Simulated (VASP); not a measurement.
## Run report: Ge, potential calculation

- system: Ge (Fd-3m, 2 atoms in the cell)
- method: Kohn-Sham DFT of a periodic cell, PBE, VASP PAW PBE potentials, recommended, no spin polarisation (VASP 6.6.1)

The structure was built on a prototype by a generator; it need not be a known phase.

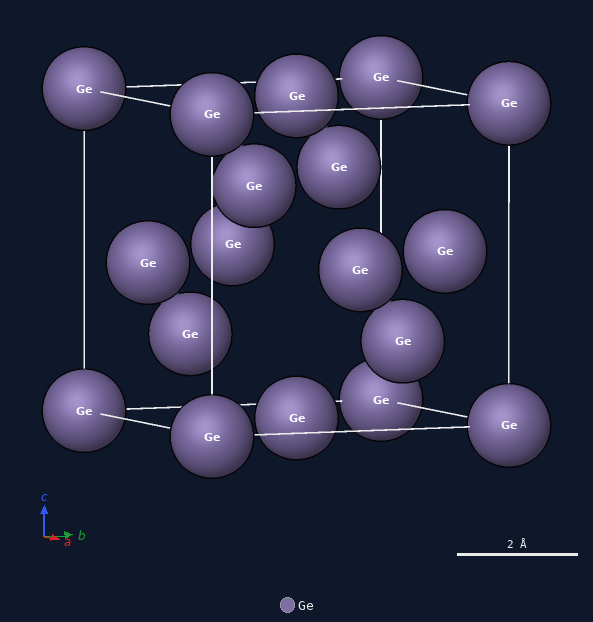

Figure 1. The input geometry (spheres-only view of the cell 4 times as large as that of the calculation, set on its symmetry axes, seen at an oblique angle).

## Key numbers

```tsv
quantity	value
outcome	converged
space group (tolerance 0.01 Å)	Fd-3m (227)
electrons treated	28
free energy	−7.9314 eV
Fermi energy of the self-consistent step	6.645 eV
gap on the k-point mesh	0.34 eV
pressure	−32.96 GPa
largest force (length of the vector)	under 0.001 eV/Å
hardware	1 thread of Intel Xeon (Sapphire Rapids), 64 GiB of memory available, shared host
wall time	11 s (CPU time 7.2 s; the host was busy)
peak memory	0.12 GiB
```

The cell is under a tension of 33 GPa at this level, so it is not at its volume of zero pressure.

## INCAR
```
SYSTEM = Ge
PREC = Accurate ; ENCUT = 230
EDIFF = 1E-6 ; ISMEAR = 0
SIGMA = 0.02 ; LREAL = .False.
LASPH = .True. ; NELM = 100
ALGO = Normal ; ISIF = 2
LWAVE = .False. ; LCHARG = .True.
GGA = PE ; LVHAR = .True.
```

## KPOINTS
```
regular mesh
0
Gamma
  10 10 10
  0 0 0
```

## POSCAR
```
Ge                                      
1.0
   -0.0000000000      2.6982318563      2.6982318563
    2.6982318563      0.0000000000      2.6982318563
    2.6982318563      2.6982318563     -0.0000000000
  Ge            
     2
Direct
     0.0000000000000000    0.0000000000000000    0.0000000000000000
     0.2500000000000000    0.2500000000000000    0.2500000000000000
```

Launched with:
```bash
cat potpaw_PBE.64/Ge_d/POTCAR > POTCAR
mpirun -np 1 vasp_std > vasp.out
```

## OSZICAR
```
N       E                     dE             d eps       ncg     rms          rms(c)
DAV:   1     0.120125452045E+03    0.12013E+03   -0.10684E+04  1776   0.232E+03
DAV:   2     0.198231554230E+01   -0.11814E+03   -0.11589E+03  1708   0.345E+02
DAV:   3    -0.798966605405E+01   -0.99720E+01   -0.99287E+01  1876   0.920E+01
DAV:   4    -0.812881390311E+01   -0.13915E+00   -0.13909E+00  1834   0.118E+01
DAV:   5    -0.813020528626E+01   -0.13914E-02   -0.13914E-02  1848   0.114E+00    0.412E+00
DAV:   6    -0.798876999628E+01    0.14144E+00   -0.89199E-02  2214   0.505E+00    0.230E+00
DAV:   7    -0.793001614400E+01    0.58754E-01   -0.11466E-01  2078   0.451E+00    0.196E-01
DAV:   8    -0.793091477490E+01   -0.89863E-03   -0.15976E-02  1766   0.167E+00    0.731E-02
DAV:   9    -0.793136591842E+01   -0.45114E-03   -0.74921E-04  1766   0.237E-01    0.137E-02
DAV:  10    -0.793139438636E+01   -0.28468E-04   -0.51710E-05  1880   0.688E-02    0.738E-03
DAV:  11    -0.793139745455E+01   -0.30682E-05   -0.32599E-06  1422   0.148E-02    0.142E-03
DAV:  12    -0.793139718885E+01    0.26570E-06   -0.67951E-07   994   0.135E-02
   1 F= -.79313972E+01 E0= -.79313972E+01  d E =-.117688E-29
```

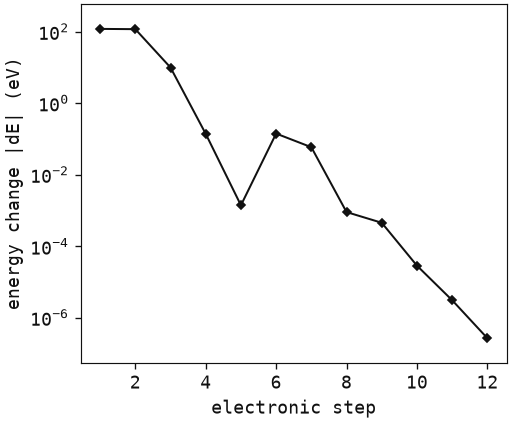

Figure 2. Convergence of the self-consistent field: energy change |dE| against the electronic step. It takes 12 electronic steps. The density is held fixed in the first few steps, and dE rises again when its update begins.

## Parts of OUTCAR
```
SYSTEM = Ge
   PREC = Accurate
   ENCUT = 230
   EDIFF = 1E-6
   ISMEAR = 0
   LREAL = .False.
   LASPH = .True.
   NELM = 100
   ISIF = 2
   GGA = PE

 ion  position               nearest neighbor table
   1  0.000  0.000  0.000-   2 2.34   2 2.34   2 2.34   2 2.34
   2  0.250  0.250  0.250-   1 2.34   1 2.34   1 2.34   1 2.34

  LATTYP: Found a face centered cubic cell.
 ALAT       =     5.3964637126

  Lattice vectors:

 A1 = (   0.0000000000,   2.6982318563,   2.6982318563)
 A2 = (   2.6982318563,   0.0000000000,   2.6982318563)
 A3 = (   2.6982318563,   2.6982318563,   0.0000000000)

Analysis of symmetry for initial positions (statically):
=====================================================================
 Subroutine PRICEL returns:
 Original cell was already a primitive cell.

 Routine SETGRP: Setting up the symmetry group for a
 face centered cubic supercell.

 Subroutine GETGRP returns: Found 48 space group operations
 (whereof 24 operations were pure point group operations)
 out of a pool of 48 trial point group operations.

The static configuration has the point symmetry T_d .
 The point group associated with its full space group is O_h .

Analysis of symmetry for dynamics (positions and initial velocities):
=====================================================================
 Subroutine PRICEL returns:
 Original cell was already a primitive cell.

 Routine SETGRP: Setting up the symmetry group for a
 face centered cubic supercell.

 Subroutine GETGRP returns: Found 48 space group operations
 (whereof 24 operations were pure point group operations)
 out of a pool of 48 trial point group operations.

The dynamic configuration has the point symmetry T_d .
 The point group associated with its full space group is O_h .

 Subroutine INISYM returns: Found 48 space group operations
 (whereof 24 operations are pure point group operations),
 and found     1 'primitive' translations

----------------------------------------------------------------------------------------

                                     Primitive cell

  volume of cell :      39.2887

  direct lattice vectors                    reciprocal lattice vectors
     0.000000000  2.698231856  2.698231856    -0.185306537  0.185306537  0.185306537
     2.698231856  0.000000000  2.698231856     0.185306537 -0.185306537  0.185306537
     2.698231856  2.698231856  0.000000000     0.185306537  0.185306537 -0.185306537

  length of vectors
     3.815876086  3.815876086  3.815876086     0.320960336  0.320960336  0.320960336

  position of ions in fractional coordinates (direct lattice)
     0.000000000  0.000000000  0.000000000
     0.250000000  0.250000000  0.250000000

  ion indices of the primitive-cell ions
   primitive index   ion index
                 1           1
                 2           2

----------------------------------------------------------------------------------------

 KPOINTS: regular mesh

Automatic generation of k-mesh.
 Grid dimensions read from file:
 generate k-points for:   10   10   10

 Generating k-lattice:

  Cartesian coordinates                     Fractional coordinates (reciprocal lattice)
    -0.018530654  0.018530654  0.018530654     0.100000000  0.000000000  0.000000000
     0.018530654 -0.018530654  0.018530654     0.000000000  0.100000000  0.000000000
     0.018530654  0.018530654 -0.018530654     0.000000000  0.000000000  0.100000000

  Length of vectors
     0.032096034  0.032096034  0.032096034

  Shift w.r.t. Gamma in fractional coordinates (k-lattice)
     0.000000000  0.000000000  0.000000000

 Subroutine IBZKPT returns following result:
 ===========================================

 Found     47 irreducible k-points:

 Following reciprocal coordinates:
            Coordinates               Weight
  0.000000  0.000000  0.000000      1.000000
  0.100000  0.000000  0.000000      8.000000
  0.200000  0.000000  0.000000      8.000000
  0.300000  0.000000  0.000000      8.000000
  0.400000  0.000000  0.000000      8.000000
  0.500000  0.000000  0.000000      4.000000
  0.100000  0.100000  0.000000      6.000000
  0.200000  0.100000  0.000000     24.000000
  0.300000  0.100000  0.000000     24.000000
  0.400000  0.100000  0.000000     24.000000
  0.500000  0.100000  0.000000     24.000000
 -0.400000  0.100000  0.000000     24.000000
 -0.300000  0.100000  0.000000     24.000000
 -0.200000  0.100000  0.000000     24.000000
 -0.100000  0.100000  0.000000     12.000000
  0.200000  0.200000  0.000000      6.000000
  0.300000  0.200000  0.000000     24.000000
  0.400000  0.200000  0.000000     24.000000
  0.500000  0.200000  0.000000     24.000000
 -0.400000  0.200000  0.000000     24.000000
 -0.300000  0.200000  0.000000     24.000000
 -0.200000  0.200000  0.000000     12.000000
  0.300000  0.300000  0.000000      6.000000
  0.400000  0.300000  0.000000     24.000000
 [... further k-points ...]
   k-points           NKPTS =     47   k-points in BZ     NKDIM =     47   number of bands    NBANDS=     18
   number of dos      NEDOS =    301   number of ions     NIONS =      2
   total plane-waves  NPLWV =   8000
   dimension x,y,z NGX =    20 NGY =   20 NGZ =   20
   dimension x,y,z NGXF=    40 NGYF=   40 NGZF=   40
   ions per type =               2
   NGX,Y,Z   is equivalent  to a cutoff of   8.71,  8.71,  8.71 a.u.
   NGXF,Y,Z  is equivalent  to a cutoff of  17.43, 17.43, 17.43 a.u.
 SYSTEM =  Ge
   PREC   = accura    normal or accurate (medium, high low for compatibility)
   ISTART =      0    job   : 0-new  1-cont  2-samecut
   ICHARG =      2    charge: 1-file 2-atom 10-const
   ISPIN  =      1    spin polarized calculation?
   LNONCOLLINEAR =      F non collinear calculations
   LSORBIT =      F    spin-orbit coupling
   LASPH  =      T    aspherical Exc in radial PAW
   ENCUT  =  230.0 eV  16.90 Ry    4.11 a.u.   4.72  4.72  4.72*2*pi/ulx,y,z
   NELM   =    100;   NELMIN=  2; NELMDL= -5     # of ELM steps
   EDIFF  = 0.1E-05   stopping-criterion for ELM
   LREAL  =      F    real-space projection
   EDIFFG = 0.1E-04   stopping-criterion for IOM
   NSW    =      0    number of steps for IOM
   IBRION =     -1    ionic relax: 0-MD 1-quasi-New 2-CG
   NFREE  =      0    steps in history (QN), initial steepest desc. (CG)
   ISIF   =      2    stress and relaxation
   ISYM   =      2    0-nonsym 1-usesym 2-fastsym
   POTIM  = 0.5000    time-step for ionic-motion
   TEBEG  =    0.0;   TEEND  =   0.0 temperature during run
   PSTRESS=    0.0 pullay stress
   NELECT =      28.0000    total number of electrons
   NUPDOWN=      -1.0000    fix difference up-down
   EMIN   =  10.00;   EMAX   =-10.00  energy-range for DOS
   EFERMI =   0.00;   METHOD = LEGACY
   ISMEAR =     0;   SIGMA  =   0.02  broadening in eV -4-tet -1-fermi 0-gaus
   EFERMI_NEDOS =   21; number of points for ismear=-14 and -15
   IALGO  =     38    algorithm
   IMIX   =      4    mixing-type and parameters
     AMIX     =   0.40;   BMIX     =  1.00
     AMIX_MAG =   1.60;   BMIX_MAG =  1.00
  volume/ion in A,a.u.               =      19.64       132.57
  Fermi-wavevector in a.u.,A,eV,Ry     =   1.462306  2.763358 29.093864  2.138339
  Thomas-Fermi vector in A             =   2.578535
   LORBIT       =      0    0 simple, 1 ext, 2 COOP (PROOUT), +10 PAW based schemes
   GGA     = PE    functional components
   LHFCALC =     F    Hartree Fock is set to
   AEXX    =    0.0000 exact exchange contribution
   IVDW    =     0    specifies the selected vdW correction
   LEPSILON=     F    determine dielectric tensor
   LRPA    =     F    only Hartree local field effects (RPA)
 non-spin polarized calculation
 Gauss-broadening in eV      SIGMA  =   0.02
  energy-cutoff  :      230.00
  volume of cell :       39.29
 maximum number of plane-waves:       331
   NGX =  9   NGY =  9   NGZ =  9

 number of electron      27.9999784 magnetization

 Free energy of the ion-electron system (eV)
  ---------------------------------------------------
  ext. energy  EPLUGINS =         0.00000000
  ---------------------------------------------------
  free energy    TOTEN  =        -7.93139719 eV

  energy without entropy =       -7.93139719  energy(sigma->0) =       -7.93139719

 E-fermi :   6.6452     XC(G=0): -10.6123

 val. band max:        6.4630722841   @ k =   0.0000   0.0000   0.0000
 cond. band min:       6.7992620481   @ k =   0.4000   0.4000   0.0000
 fundamental gap:      0.3361897640
 Fermi energy:         6.6452304904

 k-point     1 :       0.0000    0.0000    0.0000
  band No.  band energies     occupation
      1     -19.0321      2.00000
      2     -19.0321      2.00000
      3     -19.0321      2.00000
      4     -18.9971      2.00000
      5     -18.9971      2.00000
      6     -18.7231      2.00000
      7     -18.7231      2.00000
      8     -18.7231      2.00000
      9     -18.6896      2.00000
     10     -18.6896      2.00000
     11      -7.4776      2.00000
     12       6.4631      2.00000
     13       6.4631      2.00000
     14       6.4631      2.00000
     15       7.8192      0.00000
     16       9.0622      0.00000
     17       9.0622      0.00000
     18       9.0622      0.00000

 k-point     2 :       0.1000    0.0000    0.0000
  band No.  band energies     occupation
      1     -19.0363      2.00000
      2     -19.0363      2.00000
      3     -18.9962      2.00000
      4     -18.9461      2.00000
      5     -18.9461      2.00000
      6     -18.7149      2.00000
      7     -18.7149      2.00000
      8     -18.6954      2.00000
      9     -18.6717      2.00000
     10     -18.6717      2.00000
     11      -7.3384      2.00000
     12       4.7535      2.00000
     13       6.1827      2.00000
     14       6.1827      2.00000
     15       8.2325      0.00000
     16       9.4296      0.00000
     17       9.4296      0.00000
     18      10.0252      0.00000

 k-point     3 :       0.2000    0.0000    0.0000
  band No.  band energies     occupation
      1     -19.0104      2.00000
      2     -19.0104      2.00000
      3     -19.0036      2.00000
      4     -18.9087      2.00000
      5     -18.9087      2.00000
      6     -18.7178      2.00000
      7     -18.7178      2.00000
      8     -18.7014      2.00000
      9     -18.6441      2.00000
     10     -18.6441      2.00000
     11      -6.9270      2.00000
     12       2.5293      2.00000
     13       5.6641      2.00000
     14       5.6641      2.00000
     15       7.8405      0.00000
     16      10.0635      0.00000
     17      10.0635      0.00000
     18      11.9886      0.00000

 k-point     4 :       0.3000    0.0000    0.0000
  band No.  band energies     occupation
      1     -18.9992      2.00000
      2     -18.9992      2.00000
      3     -18.9827      2.00000
      4     -18.8922      2.00000
      5     -18.8922      2.00000
      6     -18.7026      2.00000
      7     -18.6997      2.00000
      8     -18.6997      2.00000
      9     -18.6176      2.00000
     10     -18.6176      2.00000
     11      -6.2722      2.00000
     12       0.4998      2.00000
     13       5.2133      2.00000
     14       5.2133      2.00000
     15       7.4392      0.00000
     16      10.3568      0.00000
     17      10.3568      0.00000
     18      13.7882      0.00000

 k-point     5 :       0.4000    0.0000    0.0000
  band No.  band energies     occupation
      1     -19.0217      2.00000
      2     -19.0217      2.00000
      3     -18.9937      2.00000
      4     -18.9150      2.00000
      5     -18.9150      2.00000
      6     -18.7212      2.00000
      7     -18.7156      2.00000
      8     -18.7156      2.00000
      9     -18.6554      2.00000
     10     -18.6554      2.00000
     11      -5.4833      2.00000
     12      -1.1353      2.00000
     13       4.9255      2.00000
     14       4.9255      2.00000
     15       7.1822      0.00000
     16      10.3123      0.00000
     17      10.3123      0.00000
     18      13.7763      0.00000

 [... the levels of 18 k-points are left out ...]

 k-point    24 :       0.4000    0.3000    0.0000
  band No.  band energies     occupation
      1     -19.0401      2.00000
      2     -19.0288      2.00000
      3     -19.0004      2.00000
      4     -18.8629      2.00000
      5     -18.8553      2.00000
      6     -18.8223      2.00000
      7     -18.7572      2.00000
      8     -18.6859      2.00000
      9     -18.6284      2.00000
     10     -18.6160      2.00000
     11      -5.1683      2.00000
     12      -0.3923      2.00000
     13       2.9129      2.00000
     14       3.3771      2.00000
     15       7.3037      0.00000
     16       8.6494      0.00000
     17      13.9133      0.00000
     18      14.3932      0.00000

 [... further k-points ...]

------------------------ aborting loop because EDIFF is reached ----------------------------------------

  FORCE on cell =-STRESS in cart. coord.  units (eV):
  Direction    XX          YY          ZZ          XY          YZ          ZX
  --------------------------------------------------------------------------------------
  -------------------------------------------------------------------------------------
  Total       -8.0836680     -8.0836680     -8.0836680     -0.0000000     -0.0000000     -0.0000000
  in kB     -329.6486166   -329.6486166   -329.6486166     -0.0000000     -0.0000000     -0.0000000
  external PRESSURE =    -329.6486166 kB  Pullay stress =       0.0000000 kB

 VOLUME and BASIS-vectors are now :
 -----------------------------------------------------------------------------
  energy-cutoff  :      230.00
  volume of cell :       39.29
      direct lattice vectors                 reciprocal lattice vectors
     0.000000000  2.698231856  2.698231856    -0.185306537  0.185306537  0.185306537
     2.698231856  0.000000000  2.698231856     0.185306537 -0.185306537  0.185306537
     2.698231856  2.698231856  0.000000000     0.185306537  0.185306537 -0.185306537

 POSITION                                       TOTAL-FORCE (eV/Angst)
 -----------------------------------------------------------------------------------
      0.00000      0.00000      0.00000         0.000000      0.000000      0.000000
      1.34912      1.34912      1.34912        -0.000000     -0.000000     -0.000000
 -----------------------------------------------------------------------------------
    total drift:                                0.000000      0.000000      0.000000

  FREE ENERGIE OF THE ION-ELECTRON SYSTEM (eV)
  ---------------------------------------------------
  free  energy   TOTEN  =        -7.9313971889 eV

  energy  without entropy=       -7.9313971889  energy(sigma->0) =       -7.93139719
```

## CONTCAR
```
Ge
   1.00000000000000
     0.0000000000000000    2.6982318563000001    2.6982318563000001
     2.6982318563000001    0.0000000000000000    2.6982318563000001
     2.6982318563000001    2.6982318563000001    0.0000000000000000
  Ge
     2
Direct
     0.0000000000000000    0.0000000000000000    0.0000000000000000
     0.2500000000000000    0.2500000000000000    0.2500000000000000

  0.00000000E+00  0.00000000E+00  0.00000000E+00
  0.00000000E+00  0.00000000E+00  0.00000000E+00
```

A closer look at the VASP input:

There is a fault in the input of the VASP run above. ENCUT = 230 eV lies below the default cutoff (ENMAX) of the Ge_d potential. An incomplete basis shows most in the stress, where it acts as a false pressure (Pulay stress), and so also in a relaxed cell. The usual choice for stresses is about 1.3 times the largest ENMAX.

The run was repeated with this line in the INCAR, and nothing else changed:

```
ENCUT = 410
```

|  | first run | second run |
| --- | --- | --- |
| pressure (GPa) | -32.96 | 18.09 |
| gap on the k mesh (eV) | 0.34 | 0.34 |

With the change the pressure rises by 51.05 GPa. As far as this setting goes, the second run's values are the better ones. The other settings and the input cell are as before, and weren't tested. The first pressure is no guide to how far the cell lies from equilibrium.

Both runs used VASP 6.6.1, the later one in a build with local bug fixes that don't change this comparison. The second took 8.8 s on one core of an Intel Xeon 6975P-C, on a shared host.
